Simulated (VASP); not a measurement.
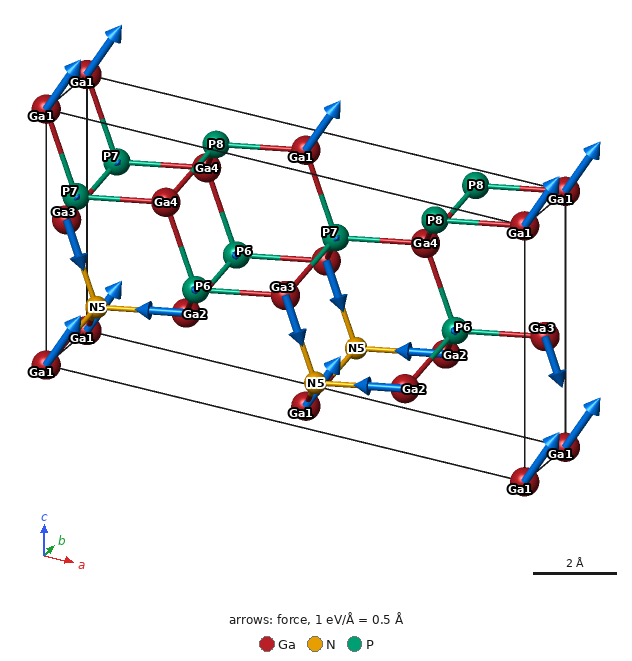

Starting geometry of a crystal of Ga4P3N (a generated structure, set up in Cm) with the computed forces as blue arrows. Style: ball-and-stick. Shown: the conventional cell (2 times the calculation's cell), slightly off an axis. Lengths and directions refer to the drawn axes.

The run lets cell and atoms move.

Level of theory: Kohn-Sham DFT of a periodic cell, PBEsol, VASP PAW PBE potentials, recommended in VASP 6.6.1.

The input:
```
SYSTEM = Ga4P3N
  PREC = Accurate
  ENCUT = 200
  EDIFF = 1E-6
  ISMEAR = 0
  SIGMA = 0.02
  LREAL = .False.
  LASPH = .True.
  NELM = 100
  ALGO = Normal
  ISIF = 3
  LWAVE = .False.
  LCHARG = .False.
  GGA = PS
  IBRION = 2
  NSW = 40
  EDIFFG = -0.01
  KPAR = 2
```

Run as
```bash
cat potpaw_PBE.64/Ga_d/POTCAR potpaw_PBE.64/N/POTCAR potpaw_PBE.64/P/POTCAR > POTCAR
mpirun -np 2 vasp_std > vasp.out
```

> What follows when this structure is relaxed?

It isn't relaxed: the largest force vector, on Ga1, is 3.15 eV/Å. The atoms end up moving mostly along the starting forces (cosine between the two patterns 0.92). The energy falls by 601 meV per atom in 33 geometry steps. The largest force component goes from 3.1 to 0.0066 eV/Å. Pressure: −44.08 GPa at the start and 0.06 GPa at the end. Ga2 moves most relative to the cell: 0.30 Å along [−3 0 −1]. Largest moves by element: Ga 0.30 Å, P 0.12 Å, N 0.05 Å. Cell: a 12.231 → 11.532 Å (−5.7 %), b 3.688 → 3.473 Å (−5.8 %), c 6.388 → 6.016 Å (−5.8 %), β 100.0° → 100.4°. Volume −16.5 %. Near-neighbour distances that change, for instance: Ga2–N5 2.258 → 1.877 Å, Ga3–N5 2.258 → 1.910 Å, Ga1–N5 2.258 → 1.972 Å, Ga4–P6 2.258 → 2.164 Å. Among the angles between lasting bonds that change: N5–Ga1–N5 109.5° → 123.4°, Ga1–N5–Ga1 109.5° → 123.4°, P6–Ga2–P8 109.5° → 97.9°. The space group stays Cm (No. 8). At step 1 the optimiser overshot: the energy rose above the start, and later steps came back. The volume changes by over a tenth within one run on a fixed set of plane waves, so the end point should be relaxed again from the new cell.

Run time: the PBEsol cell relaxation behind this (8 atoms in its input) took 10 min of wall time on 2 MPI ranks of Intel Xeon Platinum 8488C (Sapphire Rapids). The host was shared with other jobs.

A closer look at the VASP input:

A setting needs another look in the VASP run above. ENCUT = 200 eV lies below the default cutoff (ENMAX) of the N potential. An incomplete basis shows most in the stress, where it acts as a false pressure (Pulay stress), and so also in a relaxed cell. The usual choice for stresses is about 1.3 times the largest ENMAX.

The run was repeated with this line in the INCAR, and nothing else changed:

```
ENCUT = 520
```

|  | first run | second run |
| --- | --- | --- |
| relaxed volume per atom (Å³) | 14.81 | 17.63 |
| relaxed length of the first cell vector (Å) | 3.473 | 3.686 |
| relaxed length of the second cell vector (Å) | 6.022 | 6.370 |
| relaxed length of the third cell vector (Å) | 6.016 | 6.381 |

With the change the relaxed volume per atom grows by 2.82 Å³ (19 %). As far as this setting goes, the second run's values are the better ones. The other settings and the input cell are as before, and weren't tested. The table's cell vectors are those of the input file, which needn't be the axes named or drawn above.

Both runs used VASP 6.6.1, the later one in a build with local bug fixes that don't change this comparison. The second took 27 min on one core of an Intel Xeon 6975P-C, on a shared host.
